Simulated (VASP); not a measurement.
## Geometry relaxation, with input and output: MoN₂ (part 4 of 4)

MoN₂ (3 atoms in the cell); Kohn-Sham DFT of a periodic cell, PBE with D3(BJ), VASP PAW PBE potentials, recommended, no spin polarisation (VASP 6.6.1); cutoff 200 eV, 12×12×12 k-mesh, Gaussian smearing of 0.02 eV. 

Geometry of the input (Å; fractional positions):
```
1.3431  0.7754  4.1300
-1.3431  0.7754  4.1300
0.0000  -1.5509  4.1300
Mo 0.9965  0.9965  0.9965
N  0.2327  0.2327  0.2327
N  0.4308  0.4308  0.4308
```

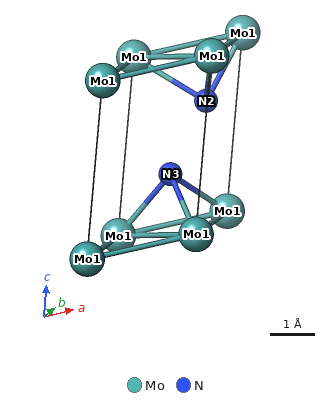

Figure 1. The geometry at step 11, counting from 0 (ball-and-stick view of the reduced cell, seen slightly off an axis; atoms are numbered from 1 in the order of the input).

Parts of OUTCAR, continued:
```
 -----------------------------------------------------------------------------
  energy-cutoff  :      200.00
  volume of cell :       22.69
      direct lattice vectors                 reciprocal lattice vectors
     1.308682491  0.755568186  3.825309677     0.382063643  0.220584547  0.087138915
    -1.308682491  0.755568186  3.825309677    -0.382063643  0.220584547  0.087138915
     0.000000000 -1.511136378  3.825309677     0.000000000 -0.441169095  0.087138914

 POSITION                                       TOTAL-FORCE (eV/Angst)
 -----------------------------------------------------------------------------------
      0.00000     -0.00000     11.44774        -0.000000      0.000000     -0.004095
      0.00000     -0.00000      2.56874         0.000000     -0.000000      0.007516
      0.00000     -0.00000      5.03356        -0.000000      0.000000     -0.003421
 -----------------------------------------------------------------------------------
    total drift:                                0.000000      0.000000      0.001047

  FREE ENERGIE OF THE ION-ELECTRON SYSTEM (eV)
  ---------------------------------------------------
  free  energy   TOTEN  =       -27.1647976888 eV

  energy  without entropy=      -27.1643104361  energy(sigma->0) =      -27.16455406

--------------------------------------- Ionic step       23  -------------------------------------------

 number of electron      23.9999997 magnetization

 Free energy of the ion-electron system (eV)
  ---------------------------------------------------
  ext. energy  EPLUGINS =         0.00000000
  ---------------------------------------------------
  free energy    TOTEN  =       -25.87702062 eV

  energy without entropy =      -25.87652592  energy(sigma->0) =      -25.87677327

 E-fermi :  13.5217     XC(G=0): -14.4628

 val. band max:       13.5135859085   @ k =   0.2500   0.0833   0.0000
 cond. band min:      13.5265918100   @ k =   0.5000   0.3333   0.2500
 fundamental gap:      0.0130059015
 Fermi energy:        13.5217206595

 k-point     1 :       0.0000    0.0000    0.0000
  band No.  band energies     occupation
      1     -47.7781      2.00000
      2     -22.2685      2.00000
      3     -20.8432      2.00000
      4     -20.8432      2.00000
      5      -6.1867      2.00000
      6       1.0270      2.00000
      7       4.1869      2.00000
      8       9.2055      2.00000
      9       9.2055      2.00000
     10      10.3486      2.00000
     11      10.3486      2.00000
     12      14.3434      0.00000
     13      16.4727      0.00000
     14      17.3953      0.00000
     15      17.3953      0.00000
     16      18.9629      0.00000

 k-point     2 :       0.0833   -0.0000    0.0000
  band No.  band energies     occupation
      1     -47.7507      2.00000
      2     -22.2272      2.00000
      3     -20.9872      2.00000
      4     -20.8433      2.00000
      5      -5.9883      2.00000
      6       0.8072      2.00000
      7       4.4256      2.00000
      8       8.9685      2.00000
      9       9.4995      2.00000
     10      10.3026      2.00000
     11      10.5550      2.00000
     12      14.3575      0.00000
     13      15.7335      0.00000
     14      17.8042      0.00000
     15      18.1554      0.00000
     16      18.8573      0.00000

 k-point     3 :       0.1667   -0.0000    0.0000
  band No.  band energies     occupation
      1     -47.6753      2.00000
      2     -22.1402      2.00000
      3     -21.5097      2.00000
      4     -20.9498      2.00000
      5      -5.4525      2.00000
      6       0.2412      2.00000
      7       4.7855      2.00000
      8       8.4011      2.00000
      9       9.5146      2.00000
     10      10.2631      2.00000
     11      10.3568      2.00000
     12      13.9914      0.00000
     13      14.8137      0.00000
     14      17.8538      0.00000
     15      18.3247      0.00000
     16      19.0283      0.00000

 k-point     4 :       0.2500   -0.0000    0.0000
  band No.  band energies     occupation
      1     -47.5704      2.00000
      2     -22.1274      2.00000
      3     -22.0030      2.00000
      4     -21.0918      2.00000
      5      -4.6802      2.00000
      6      -0.4541      2.00000
      7       4.7602      2.00000
      8       8.1376      2.00000
      9       8.8096      2.00000
     10       9.9898      2.00000
     11      11.3749      2.00000
     12      13.3703      2.00000
     13      14.3173      0.00000
     14      17.9454      0.00000
     15      18.5397      0.00000
     16      19.4852      0.00000

 k-point     5 :       0.3333   -0.0000    0.0000
  band No.  band energies     occupation
      1     -47.4632      2.00000
      2     -22.7180      2.00000
      3     -21.8587      2.00000
      4     -21.2272      2.00000
      5      -3.8201      2.00000
      6      -1.1174      2.00000
      7       4.4572      2.00000
      8       7.4302      2.00000
      9       8.1882      2.00000
     10       9.9881      2.00000
     11      12.5465      2.00000
     12      13.1969      2.00000
     13      14.0803      0.00000
     14      18.3069      0.00000
     15      18.6398      0.00000
     16      19.9156      0.00000

 [... the levels of 18 k-points are left out ...]

 k-point    24 :      -0.4167    0.1667   -0.0000
  band No.  band energies     occupation
      1     -47.3286      2.00000
      2     -23.0792      2.00000
      3     -21.7586      2.00000
      4     -21.6633      2.00000
      5      -2.4580      2.00000
      6      -1.8209      2.00000
      7       5.0569      2.00000
      8       5.6981      2.00000
      9       7.0524      2.00000
     10      10.9333      2.00000
     11      12.4267      2.00000
     12      13.6617      0.00000
     13      13.7644      0.00000
     14      17.7310      0.00000
     15      19.6067      0.00000
     16      20.8663      0.00000

 [... further k-points ...]

------------------------ aborting loop because EDIFF is reached ----------------------------------------

 Edisp (eV)   -1.28779

 E8    (eV) :    -0.5046

  FORCE on cell =-STRESS in cart. coord.  units (eV):
  Direction    XX          YY          ZZ          XY          YZ          ZX
  --------------------------------------------------------------------------------------
  -------------------------------------------------------------------------------------
  Total       0.00253     0.00253     0.00008     0.00000     0.00000     0.00000
  in kB       0.17850     0.17850     0.00542     0.00000     0.00000     0.00000
  external pressure =        0.12 kB  Pullay stress =        0.00 kB

 VOLUME and BASIS-vectors are now :
 -----------------------------------------------------------------------------
  energy-cutoff  :      200.00
  volume of cell :       22.68
      direct lattice vectors                 reciprocal lattice vectors
     1.308486229  0.755454874  3.824611531     0.382120949  0.220617633  0.087154821
    -1.308486229  0.755454874  3.824611531    -0.382120949  0.220617633  0.087154821
     0.000000000 -1.510909754  3.824611531     0.000000000 -0.441235266  0.087154821

 POSITION                                       TOTAL-FORCE (eV/Angst)
 -----------------------------------------------------------------------------------
      0.00000     -0.00000     11.44561        -0.000000      0.000000     -0.001200
      0.00000     -0.00000      2.56818         0.000000     -0.000000      0.000498
      0.00000     -0.00000      5.03278         0.000000     -0.000000      0.000702
 -----------------------------------------------------------------------------------
    total drift:                               -0.000000     -0.000000      0.001027

  FREE ENERGIE OF THE ION-ELECTRON SYSTEM (eV)
  ---------------------------------------------------
  free  energy   TOTEN  =       -27.1648117858 eV

  energy  without entropy=      -27.1643170819  energy(sigma->0) =      -27.16456443

 reached required accuracy - stopping structural energy minimisation
```

CONTCAR:
```
MoN2
   1.00000000000000
     1.3084862286776819    0.7554548735976714    3.8246115309357251
    -1.3084862286776819    0.7554548735976714    3.8246115309357251
     0.0000000000000000   -1.5109097536292433    3.8246115305681347
  Mo              N
     1     2
Direct
     0.9975396932695580    0.9975396932695580    0.9975396932825330
     0.2238295295947252    0.2238295295947252    0.2238295295987385
     0.4386307771357202    0.4386307771357202    0.4386307771187321

  0.00000000E+00  0.00000000E+00  0.00000000E+00
  0.00000000E+00  0.00000000E+00  0.00000000E+00
  0.00000000E+00  0.00000000E+00  0.00000000E+00
```

Trajectory as extended XYZ (Å, eV, eV/Å), 23 frames, from step=0 to step=22:
```
3
Lattice="1.3431 0.7754 4.1300 -1.3431 0.7754 4.1300 0.0000 -1.5509 4.1300" Properties=species:S:1:pos:R:3:forces:R:3 step=0 energy=-26.17834
Mo    0.0000    0.0000   12.3467    0.0000   0.0000   0.1691
N     0.0000    0.0000    2.8829    0.0000   0.0000  -0.4295
N     0.0000    0.0000    5.3380    0.0000   0.0000   0.2603
3
Lattice="1.0917 0.6303 2.9842 -1.0917 0.6303 2.9842 0.0000 -1.2606 2.9842" Properties=species:S:1:pos:R:3:forces:R:3 step=1 energy=5.35687
Mo    0.0000    0.0000    8.9271    0.0000   0.0000   2.6268
N     0.0000    0.0000    2.0681    0.0000   0.0000 -32.6328
N     0.0000    0.0000    3.8661    0.0000   0.0000  30.0060
3
Lattice="1.3147 0.7590 4.0005 -1.3147 0.7590 4.0005 0.0000 -1.5181 4.0005" Properties=species:S:1:pos:R:3:forces:R:3 step=2 energy=-26.57329
Mo    0.0000    0.0000   11.9577    0.0000   0.0000   0.3698
N     0.0000    0.0000    2.7971    0.0000   0.0000  -2.3212
N     0.0000    0.0000    5.1678    0.0000   0.0000   1.9514
3
Lattice="1.3086 0.7555 3.9726 -1.3086 0.7555 3.9726 0.0000 -1.5110 3.9726" Properties=species:S:1:pos:R:3:forces:R:3 step=3 energy=-26.85763
Mo    0.0000    0.0000   11.8745    0.0000   0.0000   0.3366
N     0.0000    0.0000    2.7771    0.0000   0.0000  -2.5527
N     0.0000    0.0000    5.1321    0.0000   0.0000   2.2160
3
Lattice="1.3047 0.7533 3.9550 -1.3047 0.7533 3.9550 0.0000 -1.5065 3.9550" Properties=species:S:1:pos:R:3:forces:R:3 step=4 energy=-26.86303
Mo    0.0000    0.0000   11.8218    0.0000   0.0000   0.3524
N     0.0000    0.0000    2.7644    0.0000   0.0000  -2.7997
N     0.0000    0.0000    5.1094    0.0000   0.0000   2.4473
3
Lattice="1.3227 0.7637 3.7164 -1.3227 0.7637 3.7164 0.0000 -1.5273 3.7164" Properties=species:S:1:pos:R:3:forces:R:3 step=5 energy=-27.12566
Mo    0.0000    0.0000   11.1228    0.0000   0.0000   0.7644
N     0.0000    0.0000    2.4903    0.0000   0.0000  -0.4291
N     0.0000    0.0000    4.8946    0.0000   0.0000  -0.3352
3
Lattice="1.3190 0.7615 3.7653 -1.3190 0.7615 3.7653 0.0000 -1.5231 3.7653" Properties=species:S:1:pos:R:3:forces:R:3 step=6 energy=-27.13888
Mo    0.0000    0.0000   11.2659    0.0000   0.0000   0.5798
N     0.0000    0.0000    2.5467    0.0000   0.0000  -0.7444
N     0.0000    0.0000    4.9383    0.0000   0.0000   0.1646
3
Lattice="1.3161 0.7598 3.8336 -1.3161 0.7598 3.8336 0.0000 -1.5197 3.8336" Properties=species:S:1:pos:R:3:forces:R:3 step=7 energy=-27.13291
Mo    0.0000    0.0000   11.4937    0.0000   0.0000  -1.0052
N     0.0000    0.0000    2.5598    0.0000   0.0000   0.8000
N     0.0000    0.0000    5.0380    0.0000   0.0000   0.2051
3
Lattice="1.3177 0.7608 3.7964 -1.3177 0.7608 3.7964 0.0000 -1.5215 3.7964" Properties=species:S:1:pos:R:3:forces:R:3 step=8 energy=-27.15436
Mo    0.0000    0.0000   11.3698    0.0000   0.0000  -0.1976
N     0.0000    0.0000    2.5525    0.0000   0.0000  -0.0075
N     0.0000    0.0000    4.9838    0.0000   0.0000   0.2051
3
Lattice="1.3016 0.7515 3.8165 -1.3016 0.7515 3.8165 0.0000 -1.5030 3.8165" Properties=species:S:1:pos:R:3:forces:R:3 step=9 energy=-27.14933
Mo    0.0000    0.0000   11.4318    0.0000   0.0000  -0.6810
N     0.0000    0.0000    2.5534    0.0000   0.0000   0.1755
N     0.0000    0.0000    5.0209    0.0000   0.0000   0.5055
3
Lattice="1.3109 0.7568 3.8049 -1.3109 0.7568 3.8049 0.0000 -1.5137 3.8049" Properties=species:S:1:pos:R:3:forces:R:3 step=10 energy=-27.16008
Mo    0.0000    0.0000   11.3961    0.0000   0.0000  -0.4490
N     0.0000    0.0000    2.5529    0.0000   0.0000   0.1088
N     0.0000    0.0000    4.9995    0.0000   0.0000   0.3401
3
Lattice="1.3055 0.7537 3.8333 -1.3055 0.7537 3.8333 0.0000 -1.5074 3.8333" Properties=species:S:1:pos:R:3:forces:R:3 step=11 energy=-27.16312
Mo    0.0000    0.0000   11.4683    0.0000   0.0000   0.1707
N     0.0000    0.0000    2.5695    0.0000   0.0000   0.0147
N     0.0000    0.0000    5.0521    0.0000   0.0000  -0.1855
3
Lattice="1.3073 0.7548 3.8234 -1.3073 0.7548 3.8234 0.0000 -1.5096 3.8234" Properties=species:S:1:pos:R:3:forces:R:3 step=12 energy=-27.16447
Mo    0.0000    0.0000   11.4431    0.0000   0.0000  -0.0672
N     0.0000    0.0000    2.5637    0.0000   0.0000   0.0601
N     0.0000    0.0000    5.0338    0.0000   0.0000   0.0071
3
Lattice="1.3102 0.7565 3.8253 -1.3102 0.7565 3.8253 0.0000 -1.5129 3.8253" Properties=species:S:1:pos:R:3:forces:R:3 step=13 energy=-27.16397
Mo    0.0000    0.0000   11.4478    0.0000   0.0000   0.0035
N     0.0000    0.0000    2.5668    0.0000   0.0000   0.0863
N     0.0000    0.0000    5.0352    0.0000   0.0000  -0.0898
3
Lattice="1.3083 0.7554 3.8240 -1.3083 0.7554 3.8240 0.0000 -1.5107 3.8240" Properties=species:S:1:pos:R:3:forces:R:3 step=14 energy=-27.16466
Mo    0.0000    0.0000   11.4447    0.0000   0.0000  -0.0427
N     0.0000    0.0000    2.5648    0.0000   0.0000   0.0691
N     0.0000    0.0000    5.0343    0.0000   0.0000  -0.0263
3
Lattice="1.3085 0.7554 3.8232 -1.3085 0.7554 3.8232 0.0000 -1.5109 3.8232" Properties=species:S:1:pos:R:3:forces:R:3 step=15 energy=-27.16477
Mo    0.0000    0.0000   11.4409    0.0000   0.0000   0.0293
N     0.0000    0.0000    2.5662    0.0000   0.0000   0.0064
N     0.0000    0.0000    5.0323    0.0000   0.0000  -0.0357
3
Lattice="1.3085 0.7554 3.8232 -1.3085 0.7554 3.8232 0.0000 -1.5109 3.8232" Properties=species:S:1:pos:R:3:forces:R:3 step=16 energy=-27.16477
Mo    0.0000    0.0000   11.4410    0.0000   0.0000   0.0281
N     0.0000    0.0000    2.5662    0.0000   0.0000   0.0077
N     0.0000    0.0000    5.0323    0.0000   0.0000  -0.0358
3
Lattice="1.3084 0.7554 3.8242 -1.3084 0.7554 3.8242 0.0000 -1.5108 3.8242" Properties=species:S:1:pos:R:3:forces:R:3 step=17 energy=-27.16481
Mo    0.0000    0.0000   11.4442    0.0000   0.0000   0.0040
N     0.0000    0.0000    2.5677    0.0000   0.0000  -0.0005
N     0.0000    0.0000    5.0325    0.0000   0.0000  -0.0035
3
Lattice="1.3084 0.7554 3.8243 -1.3084 0.7554 3.8243 0.0000 -1.5108 3.8243" Properties=species:S:1:pos:R:3:forces:R:3 step=18 energy=-27.16481
Mo    0.0000    0.0000   11.4446    0.0000   0.0000   0.0011
N     0.0000    0.0000    2.5679    0.0000   0.0000  -0.0017
N     0.0000    0.0000    5.0325    0.0000   0.0000   0.0006
3
Lattice="1.3084 0.7554 3.8246 -1.3084 0.7554 3.8246 0.0000 -1.5108 3.8246" Properties=species:S:1:pos:R:3:forces:R:3 step=19 energy=-27.16481
Mo    0.0000    0.0000   11.4455    0.0000   0.0000  -0.0052
N     0.0000    0.0000    2.5683    0.0000   0.0000  -0.0043
N     0.0000    0.0000    5.0325    0.0000   0.0000   0.0095
3
Lattice="1.3084 0.7554 3.8244 -1.3084 0.7554 3.8244 0.0000 -1.5108 3.8244" Properties=species:S:1:pos:R:3:forces:R:3 step=20 energy=-27.16481
Mo    0.0000    0.0000   11.4448    0.0000   0.0000   0.0000
N     0.0000    0.0000    2.5680    0.0000   0.0000  -0.0021
N     0.0000    0.0000    5.0325    0.0000   0.0000   0.0021
3
Lattice="1.3087 0.7556 3.8253 -1.3087 0.7556 3.8253 0.0000 -1.5111 3.8253" Properties=species:S:1:pos:R:3:forces:R:3 step=21 energy=-27.16480
Mo    0.0000    0.0000   11.4477    0.0000   0.0000  -0.0041
N     0.0000    0.0000    2.5687    0.0000   0.0000   0.0075
N     0.0000    0.0000    5.0336    0.0000   0.0000  -0.0034
3
Lattice="1.3085 0.7555 3.8246 -1.3085 0.7555 3.8246 0.0000 -1.5109 3.8246" Properties=species:S:1:pos:R:3:forces:R:3 step=22 energy=-27.16481
Mo    0.0000    0.0000   11.4456    0.0000   0.0000  -0.0012
N     0.0000    0.0000    2.5682    0.0000   0.0000   0.0005
N     0.0000    0.0000    5.0328    0.0000   0.0000   0.0007
```

Summary:

- outcome: converged
- space group (tolerance 0.01 Å): R3m (160)
- electrons treated: 24
- free energy: −27.1648 eV
- dispersion energy: −1.2878 eV
- Fermi energy: 13.522 eV
- gap on the k-point mesh: none (metallic)
- pressure: 0.01 GPa
- final volume: 22.68 Å³
- largest force (length of the vector) at the end: 0.001 eV/Å
- final cell: a = 4.112 Å, b = 4.112 Å, c = 4.112 Å, α = 37.11°, β = 37.11°, γ = 37.11°
- hardware: 1 thread of Intel Xeon @ 2.50GHz (Skylake/Cascade Lake), 64 GiB of memory available, shared host
- wall time: 11 min
- peak memory: 0.19 GiB

Remarks:

The volume changed by more than 5 % on the plane waves of the start, so the result carries a basis error; a second relaxation from the end is advised.

Checking the settings:

A setting needs another look in the VASP run above. ENCUT = 200 eV lies below the default cutoff (ENMAX) of the N potential. An incomplete basis shows most in the stress, where it acts as a false pressure (Pulay stress), and so also in a relaxed cell. The usual choice for stresses is about 1.3 times the largest ENMAX.

So the calculation was run again with this line in the INCAR, and nothing else changed:

```
ENCUT = 520
```

|  | first run | second run |
| --- | --- | --- |
| relaxed volume per atom (Å³) | 7.56 | 10.43 |
| relaxed length of the first cell vector (Å) | 4.112 | 4.256 |

With the change the relaxed volume per atom grows by 2.87 Å³ (38 %). As far as this setting goes, the second run's values are the better ones. But the second run ends far from its input cell, whose plane waves it kept, so it should be relaxed again from there. The other settings and the input cell are as before, and weren't tested. The cell's angles change too, so the two relaxations may have reached different minima.

Both runs used VASP 6.6.1, the later one in a build with local bug fixes that don't change this comparison. The second took 95 min on one core of an Intel Xeon Platinum 8375C, on a shared host.

Launch command:

```sh
cat potpaw_PBE.64/Mo_sv/POTCAR potpaw_PBE.64/N/POTCAR > POTCAR
mpirun -np 1 vasp_std > vasp.out
```
